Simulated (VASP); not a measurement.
## A VASP study of Al2O3 (Corundum) (LDA): structure first, properties next

Aim: relax Al2O3 (Corundum) with LDA, compute its properties on that cell and hold them against experiment. The steps: full relaxation (LDA), second relaxation, density, ELF and potential (LDA), bands along the symmetry lines (LDA), total and projected DOS (LDA), zone-centre phonons (LDA), elastic tensor by finite strains (LDA), dielectric tensor and Born charges (LDA), independent-particle dielectric function (LDA), core-level energies (LDA), band structure (TB-mBJ) and bands along the symmetry lines (LDA), changed input. The start is a cell from a database of measured crystal structures.

Calculated with VASP 6.6.1; LDA; plane waves and PAW (Al, O), in the first sound run; inputs show where later runs differ.

Experimental background.

“Metal-Ceramic Beads Based on Niobium and Alumina Produced by Alginate Gelation” (2021, pmc:8509643) reports for Al2O3, alpha (corundum), by powder XRD, Rietveld refinement (calcined alumina raw powder, 98.9 mass% alpha phase): lattice constant a (a of hexagonal cell) 4.7594 Å [Commercial calcined alumina powder containing 1.1 mass% beta-alumina; no uncertainty given]; lattice constant c (c of hexagonal cell) 12.9921 Å [Commercial calcined alumina powder containing 1.1 mass% beta-alumina; no uncertainty given].

“Multi-petahertz electron interference in Cr:Al2O3 solid-state material” (2018, pmc:5906618) quotes from earlier work for Al2O3, alpha (corundum) (high-purity reference sample): band gap (optical band gap of host from absorption) 8.7 eV [literature value quoted for a high-purity sample; optical absorption edge, temperature …].

For Al2O3, corundum (single-crystal c-plane substrate), “Raman Spectroscopy and Spectral Signatures of AlScN/Al2O3” (2022, pmc:9693301) gives, by micro-Raman, 532 nm: Raman mode (A1g) about 416.7 cm⁻¹.

“A Controllable and Highly Propagative Hybrid Surface Plasmon-Phonon Polariton in a CdZnO-based Two-Interface System” (2019, arxiv:1905.08660) reports for Al2O3, corundum, by infrared reflectance with oscillator fit (bare r-plane substrate): infrared mode (Eu(1) TO, planar mode) 385 cm⁻¹ [fit to r-plane substrate reflectance at 45° p-polarization; weak mode, TO-LO splitting …]; infrared mode (Eu(2) TO, planar mode) 440 cm⁻¹ [oscillator fit to r-plane substrate reflectance at 45° p-polarization]; infrared mode (Eu(3) TO, planar mode) 570 cm⁻¹ [oscillator fit to r-plane substrate reflectance at 45° p-polarization]; infrared mode (Eu(4) TO, planar mode) 633 cm⁻¹ [oscillator fit to r-plane substrate reflectance at 45° p-polarization].

### Step 1. The starting structure

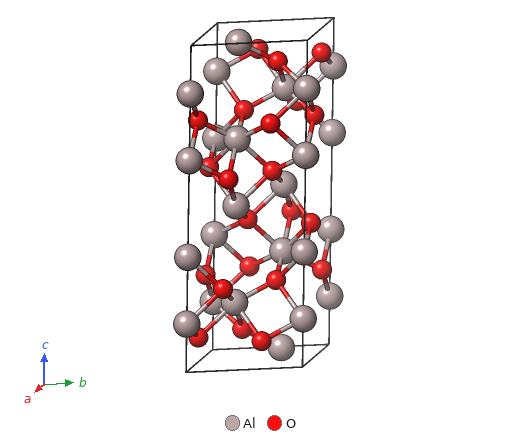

Start, viewed slightly off an axis; aluminium light grey, oxygen red. This picture shows the conventional cell, with its axes. Some periodic images of atoms are drawn too.

Coordinates:

```xyz
10
Lattice="2.3803 1.3742 4.3319 -2.3803 1.3742 4.3319 0.0000 -2.7485 4.3319" Properties=species:S:1:pos:R:3 pbc="T T T"
Al    0.0000    0.0000    4.5765
Al    0.0000    0.0000    1.9213
Al    0.0000    0.0000    8.4191
Al    0.0000    0.0000   11.0743
O    -0.9203    1.3742    7.5808
O    -0.7300   -1.4841    7.5808
O     1.6503    0.1099    7.5808
O     0.9203   -1.3742    5.4148
O     0.7300    1.4841    5.4148
O    -1.6503   -0.1099    5.4148
```

### Step 2. Full relaxation (LDA)

The start need not lie at this functional's minimum. ISIF = 3 frees volume, shape and positions, and EDIFFG sets the threshold on forces and stress at which the search stops. LDA, the lowest rung, knows the local density alone.

INCAR

```
SYSTEM = Al2O3
PREC = Accurate
ENCUT = 520
EDIFF = 1E-06
NELM = 100
ISMEAR = 0
SIGMA = 0.05
LREAL = .FALSE.
ALGO = Normal
GGA = CA
NBANDS = 34
LORBIT = 11
LWAVE = .FALSE.
LCHARG = .FALSE.
KPAR = 8
IBRION = 2
NSW = 60
ISIF = 3
EDIFFG = -0.01
```

POSCAR

```
Al2O3
1.0
    2.3802500000      1.3742379782      4.3318666667
   -2.3802500000      1.3742379782      4.3318666667
    0.0000000000     -2.7484759565      4.3318666667
Al O
4 6
Direct
    0.3521600000      0.3521600000      0.3521600000
    0.1478400000      0.1478400000      0.1478400000
    0.6478400000      0.6478400000      0.6478400000
    0.8521600000      0.8521600000      0.8521600000
    0.5566800000      0.9433200000      0.2500000000
    0.2500000000      0.5566800000      0.9433200000
    0.9433200000      0.2500000000      0.5566800000
    0.4433200000      0.0566800000      0.7500000000
    0.7500000000      0.4433200000      0.0566800000
    0.0566800000      0.7500000000      0.4433200000
```

KPOINTS

```
Automatic mesh
0
Gamma
6 6 6
0 0 0
```

PAW data sets: Al and O (LDA family, release 64).

Started as:

```bash
mpirun -np 8 vasp_std
```

What it wrote:

```text
[banner, memory and clock lines left out]
running    8 mpi-ranks, on    1 nodes
 distrk:  each k-point on    1 cores,    8 groups
 distr:  one band on    1 cores,    1 groups

 POSCAR found type information on POSCAR AlO
 POSCAR found :  2 types and      10 ions
|                                                                             |
|           W    W    AA    RRRRR   N    N  II  N    N   GGGG   !!!           |
|           W    W   A  A   R    R  NN   N  II  NN   N  G    G  !!!           |
|           W    W  A    A  R    R  N N  N  II  N N  N  G       !!!           |
|           W WW W  AAAAAA  RRRRR   N  N N  II  N  N N  G  GGG   !            |
|           WW  WW  A    A  R   R   N   NN  II  N   NN  G    G                |
|           W    W  A    A  R    R  N    N  II  N    N   GGGG   !!!           |
|                                                                             |
|     For optimal performance we recommend to set                             |
|       NCORE = 2 up to number-of-cores-per-socket                            |
|     NCORE specifies how many cores store one orbital (NPAR=cpu/NCORE).      |
|     This setting can greatly improve the performance of VASP for DFT.       |
|     The default, NCORE=1 might be grossly inefficient on modern             |
|     multi-core architectures or massively parallel machines. Do your [...]  |
|     Unfortunately you need to use the default for GW and RPA                |
|     calculations (for HF NCORE is supported but not extensively tested      |
|     yet).                                                                   |
|                                                                             |

 LDA part: xc-table for (Slater(with rela. corr.)+CA(PZ))
 , standard interpolation
 POSCAR, INCAR and KPOINTS ok, starting setup
 FFT: planning ... GRIDC
 FFT: planning ... GRID_SOFT
 FFT: planning ... GRID
 WAVECAR not read
 entering main loop
       N       E                     dE             d eps       ncg     rms          rms(c)
DAV:   1     0.217483004445E+03    0.21748E+03   -0.25375E+04  2176   0.134E+03
DAV:   2    -0.791291604886E+02   -0.29661E+03   -0.28646E+03  2782   0.289E+02
DAV:   3    -0.913784030042E+02   -0.12249E+02   -0.12211E+02  2806   0.604E+01
DAV:   4    -0.914669795261E+02   -0.88577E-01   -0.88522E-01  2656   0.595E+00
DAV:   5    -0.914678466892E+02   -0.86716E-03   -0.86700E-03  2770   0.584E-01    0.175E+01
DAV:   6    -0.832753168042E+02    0.81925E+01   -0.30205E+01  2660   0.291E+01    0.627E+00
DAV:   7    -0.831703299081E+02    0.10499E+00   -0.82109E-01  2642   0.458E+00    0.319E+00
DAV:   8    -0.830901790932E+02    0.80151E-01   -0.75160E-02  2704   0.207E+00    0.734E-01
DAV:   9    -0.830833998024E+02    0.67793E-02   -0.12615E-02  2774   0.593E-01    0.268E-01
DAV:  10    -0.830834766806E+02   -0.76878E-04   -0.45817E-04  2600   0.134E-01    0.609E-02
DAV:  11    -0.830834542068E+02    0.22474E-04   -0.13695E-04  2670   0.686E-02    0.247E-02
DAV:  12    -0.830834544170E+02   -0.21027E-06   -0.39906E-06  2742   0.133E-02
   1 F= -.83083454E+02 E0= -.83083454E+02  d E =-.830835E+02
 curvature:   0.00 expect dE= 0.000E+00 dE for cont linesearch  0.000E+00
 trial: gam= 0.00000 g(F)=  0.505E-02 g(S)=  0.850E-01 ort = 0.000E+00 (trialstep = 0.100E+01)
 search vector abs. value=  0.900E-01
 bond charge predicted
       N       E                     dE             d eps       ncg     rms          rms(c)
DAV:   1    -0.834145664055E+02   -0.33111E+00   -0.80004E+00  2582   0.188E+01    0.430E+00
DAV:   2    -0.830929887679E+02    0.32158E+00   -0.12002E+00  2566   0.620E+00    0.722E-01
DAV:   3    -0.830886096108E+02    0.43792E-02   -0.36742E-02  2518   0.106E+00    0.273E-01
DAV:   4    -0.830864286591E+02    0.21810E-02   -0.30688E-03  2602   0.347E-01    0.111E-01
DAV:   5    -0.830862592948E+02    0.16936E-03   -0.59099E-04  2702   0.135E-01    0.206E-02
DAV:   6    -0.830862601948E+02   -0.89998E-06   -0.96754E-06  2518   0.201E-02
   2 F= -.83086260E+02 E0= -.83086260E+02  d E =-.280578E-02
[...]
3 F= -.83106893E+02 E0= -.83106893E+02  d E =-.234384E-01
[...]
4 F= -.83106888E+02 E0= -.83106888E+02  d E =-.234331E-01
[...]
5 F= -.83107156E+02 E0= -.83107156E+02  d E =-.268896E-03
 trial-energy change:   -0.000269  1 .order   -0.000268   -0.000655    0.000120
 step:   0.7660(harm=  0.7660)  dis= 0.00123  next Energy=   -83.107165 (dE=-0.277E-03)
 bond charge predicted
       N       E                     dE             d eps       ncg     rms          rms(c)
DAV:   1    -0.831071674452E+02   -0.10852E-04   -0.22315E-03  2200   0.288E-01    0.162E-02
DAV:   2    -0.831071676134E+02   -0.16822E-06   -0.55562E-05  2804   0.431E-02    0.927E-03
DAV:   3    -0.831071654054E+02    0.22080E-05   -0.21504E-06  1972   0.110E-02    0.345E-03
DAV:   4    -0.831071651945E+02    0.21094E-06   -0.11293E-06  1222   0.678E-03
   6 F= -.83107165E+02 E0= -.83107165E+02  d E =-.277645E-03
 curvature:  -0.39 expect dE=-0.155E-04 dE for cont linesearch -0.293E-07
 trial: gam=-0.01169 g(F)=  0.775E-05 g(S)=  0.318E-04 ort = 0.744E-05 (trialstep = 0.878E+00)
 search vector abs. value=  0.394E-04
 reached required accuracy - stopping structural energy minimisation
```

Run time: 23 s. Hardware: 8 MPI ranks of Intel Xeon 6975P-C (Granite Rapids), shared host; peak memory 2.1 GiB.

Lines that name or quote the potential files are left out of all logs, and their timing lines are given in words.

OUTCAR, selected parts (step 2):

```text
ion  position               nearest neighbor table
   1  0.352  0.352  0.352-   9 1.85  10 1.85   8 1.85   7 1.97   5 1.97   6 1.97   2 2.66   3 2.79
                             3 2.79   3 2.79   2 3.22   2 3.22   2 3.22
   2  0.148  0.148  0.148-  10 1.85   9 1.85   8 1.85   6 1.97   5 1.97   7 1.97   1 2.66   4 2.79
                             4 2.79   4 2.79   1 3.22   1 3.22   1 3.22
   3  0.648  0.648  0.648-   6 1.85   7 1.85   5 1.85  10 1.97   8 1.97   9 1.97   4 2.66   1 2.79
                             1 2.79   1 2.79   4 3.22   4 3.22   4 3.22
   4  0.852  0.852  0.852-   7 1.85   6 1.85   5 1.85   9 1.97   8 1.97  10 1.97   3 2.66   2 2.79
                             2 2.79   2 2.79   3 3.22   3 3.22   3 3.22
   5  0.557  0.943  0.250-   3 1.85   4 1.85   1 1.97   2 1.97
   6  0.250  0.557  0.943-   3 1.85   4 1.85   2 1.97   1 1.97
   7  0.943  0.250  0.557-   4 1.85   3 1.85   1 1.97   2 1.97
   8  0.443  0.057  0.750-   1 1.85   2 1.85   3 1.97   4 1.97
   9  0.750  0.443  0.057-   1 1.85   2 1.85   4 1.97   3 1.97
  10  0.057  0.750  0.443-   2 1.85   1 1.85   3 1.97   4 1.97

  LATTYP: Found a trigonal (rhomboedric) cell.
 ALAT       =     5.1302230849
 COS(alpha) =     0.5694707703

 Subroutine GETGRP returns: Found 12 space group operations
 (whereof  6 operations were pure point group operations)

The static configuration has the point symmetry S_6 .
 The point group associated with its full space group is D_3d.

 Found     32 irreducible k-points:

   k-points           NKPTS =     32   k-points in BZ     NKDIM =     32   number of bands    NBANDS=     34

   dimension x,y,z NGX =    40 NGY =   40 NGZ =   40
   dimension x,y,z NGXF=    80 NGYF=   80 NGZF=   80

   ENCUT  =  520.0 eV  38.22 Ry    6.18 a.u.   9.54  9.54  9.54*2*pi/ulx,y,z

   NELECT =      48.0000    total number of electrons

 k-points in reciprocal lattice and weights: Automatic mesh
   0.00000000  0.00000000  0.00000000       0.005
   0.16666667  0.00000000  0.00000000       0.028
   0.33333333 -0.00000000 -0.00000000       0.028
   0.50000000 -0.00000000 -0.00000000       0.014
   0.16666667  0.16666667  0.00000000       0.028
   0.33333333  0.16666667 -0.00000000       0.056
   0.50000000  0.16666667  0.00000000       0.056
  -0.33333333  0.16666667  0.00000000       0.056
  -0.16666667  0.16666667  0.00000000       0.028
[...]
-0.33333333  0.50000000  0.33333333       0.028
   0.50000000  0.50000000  0.50000000       0.005

 average (electrostatic) potential at core
       1 -69.4268       2 -69.4268       3 -69.4268       4 -69.4268       5 -68.0269
       6 -68.0269       7 -68.0269       8 -68.0269       9 -68.0269      10 -68.0269

 E-fermi :   6.3295

 k-point     1 :       0.0000    0.0000    0.0000
  band No.  band energies     occupation
    ...
     20       5.5117      2.00000
     21       5.5117      2.00000
     22       5.9908      2.00000
     23       5.9908      2.00000
     24       6.0319      2.00000
     25      12.4361      0.00000
     26      15.0984      0.00000
     27      16.7908      0.00000
     28      17.5559      0.00000
     29      17.5559      0.00000
    ...

 k-point     2 :       0.1667    0.0000    0.0000
  band No.  band energies     occupation
    ...
     20       5.1371      2.00000
     21       5.3142      2.00000
     22       5.6779      2.00000
     23       5.9490      2.00000
     24       5.9796      2.00000
     25      13.0516      0.00000
     26      15.6090      0.00000
     27      16.3642      0.00000
     28      17.1131      0.00000
     29      17.3005      0.00000
    ...

 k-point     3 :       0.3333   -0.0000   -0.0000
  band No.  band energies     occupation
    ...
     20       4.6448      2.00000
     21       5.1509      2.00000
     22       5.4666      2.00000
     23       5.7938      2.00000
     24       5.8390      2.00000
     25      14.3307      0.00000
     26      15.8370      0.00000
     27      16.1002      0.00000
     28      16.5999      0.00000
     29      16.8703      0.00000
    ...

  Total        0.0526049      0.0526049      0.0323691      0.0000000     -0.0000000     -0.0000000
  in kB        1.0096551      1.0096551      0.6212659      0.0000000     -0.0000000     -0.0000000
  external PRESSURE =       0.8801920 kB  Pullay stress =       0.0000000 kB

  energy-cutoff  :      520.00
  volume of cell :       83.48
      direct lattice vectors                 reciprocal lattice vectors
     2.367062006  1.366623886  4.300848642     0.211232320  0.121955037  0.077504084
    -2.367062006  1.366623886  4.300848642    -0.211232320  0.121955037  0.077504084
    -0.000000000 -2.733247773  4.300848642     0.000000000 -0.243910074  0.077504084

 POSITION                                       TOTAL-FORCE (eV/Angst)
 -----------------------------------------------------------------------------------
     -0.00000     -0.00000      4.54129         0.000000     -0.000000      0.006304
     -0.00000     -0.00000      1.90999         0.000000      0.000000     -0.006304
     -0.00000     -0.00000      8.36126         0.000000      0.000000     -0.006304
     -0.00000     -0.00000     10.99256         0.000000     -0.000000      0.006304
     -0.91953      1.36662      7.52649        -0.000524      0.000000     -0.000000
     -0.72377     -1.47965      7.52649         0.000262     -0.000454     -0.000000
      1.64330      0.11302      7.52649         0.000262      0.000454      0.000000
      0.91953     -1.36662      5.37606         0.000524      0.000000      0.000000
      0.72377      1.47965      5.37606        -0.000262      0.000454      0.000000
     -1.64330     -0.11302      5.37606        -0.000262     -0.000454     -0.000000
 -----------------------------------------------------------------------------------
    total drift:                               -0.000000     -0.000000      0.000000

  FREE ENERGIE OF THE ION-ELECTRON SYSTEM (eV)
  ---------------------------------------------------
  free  energy   TOTEN  =       -83.1071651945 eV

  energy  without entropy=      -83.1071651945  energy(sigma->0) =      -83.10716519

 reached required accuracy - stopping structural energy minimisation

 total charge
# of ion       s       p       d       tot
------------------------------------------
    1        0.321   0.425   0.000   0.746
    2        0.321   0.425   0.000   0.746
    3        0.321   0.425   0.000   0.746
    4        0.321   0.425   0.000   0.746
    5        1.536   3.637   0.000   5.173
    6        1.536   3.637   0.000   5.173
    7        1.536   3.637   0.000   5.173
    8        1.536   3.637   0.000   5.173
    9        1.536   3.637   0.000   5.173
   10        1.536   3.637   0.000   5.173
--------------------------------------------------
tot         10.501  23.520   0.000  34.022

[... 3 further parts left out ...]
```

The gap is read on the k-mesh alone, so it is an upper bound where the band edges lie off the mesh. The run keeps the 12 symmetry operations of its start, so it cannot find a distortion of lower symmetry.

Relaxation path:

```
step  energy less that of the first step (eV)  largest force (eV/Å)  pressure (GPa)  volume (Å³)
   1                                   0.0000                0.1234           -4.56        85.02
   2                                  -0.0028                0.0638            4.70        82.07
   3                                  -0.0234                0.0321            0.06        83.48
   4                                  -0.0234                0.0301            0.17        83.45
   5                                  -0.0237                0.0125            0.07        83.48
   6                                  -0.0237                0.0063            0.09        83.48
```

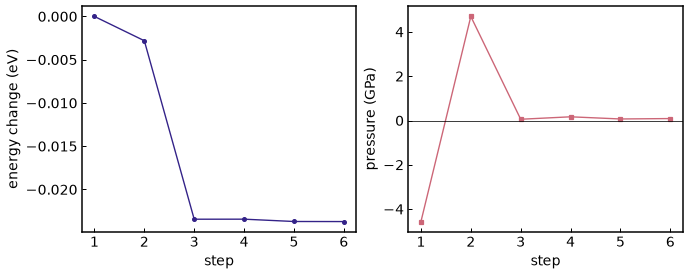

Energy and pressure along the relaxation.

```
conventional cell, symmetrised  before   after  change
                         a (Å)   4.760   4.734  -0.6 %
                         b (Å)   4.760   4.734  -0.6 %
                         c (Å)  12.996  12.903  -0.7 %
              volume (Å³/atom)    8.50    8.35  -1.8 %
```

Final coordinates:

```
Al O
1.0
     2.36706    1.36662    4.30085
    -2.36706    1.36662    4.30085
     0.00000   -2.73325    4.30085
Al O
4 6
Direct
  0.35197 0.35197 0.35197
  0.14803 0.14803 0.14803
  0.64803 0.64803 0.64803
  0.85197 0.85197 0.85197
  0.55577 0.94423 0.25000
  0.25000 0.55577 0.94423
  0.94423 0.25000 0.55577
  0.44423 0.05577 0.75000
  0.75000 0.44423 0.05577
  0.05577 0.75000 0.44423
```

Numbers from this step:

```yaml
electrons: 48
bands: 34
irreducible_k_points: 32
symmetry_operations: 12
free_energy_toten: -83.1072 eV
fermi_energy: 6.330 eV
pressure: 0.08802 GPa
metallic: no
valence_top_at_k: 0, 0, 0
conduction_bottom_at_k: 0, 0, 0
least_direct_gap_at_k: 0, 0, 0
scf_cycles_over_all_ionic_steps: 36
gap_on_the_k_mesh: 6.404 eV
least_direct_gap_on_the_k_mesh: 6.404 eV
```

It ends with a largest force of 0.006 eV/Å and a pressure of 0.09 GPa. The volume lies -1.8 % from that of the database's start, which holds the thermal and zero-point expansion of its experiment.

(Continued in part 2 of 9.)

[Lines on the potential files, build, host, timing and source positions are cut from VASP's logs without a mark.]

[Logs are printed without paths, hosts, clocks, repeated set-up lines and the standing remarks that a program may print on its own settings, such as how far it seeks lower states.]

[Hosts, paths, dates, database ids (printed as entryN), source tags and the programs' standing remarks are cut or masked in the printed files.]

[A measured line is paired with the nearest computed mode of its activity, which favours agreement.]
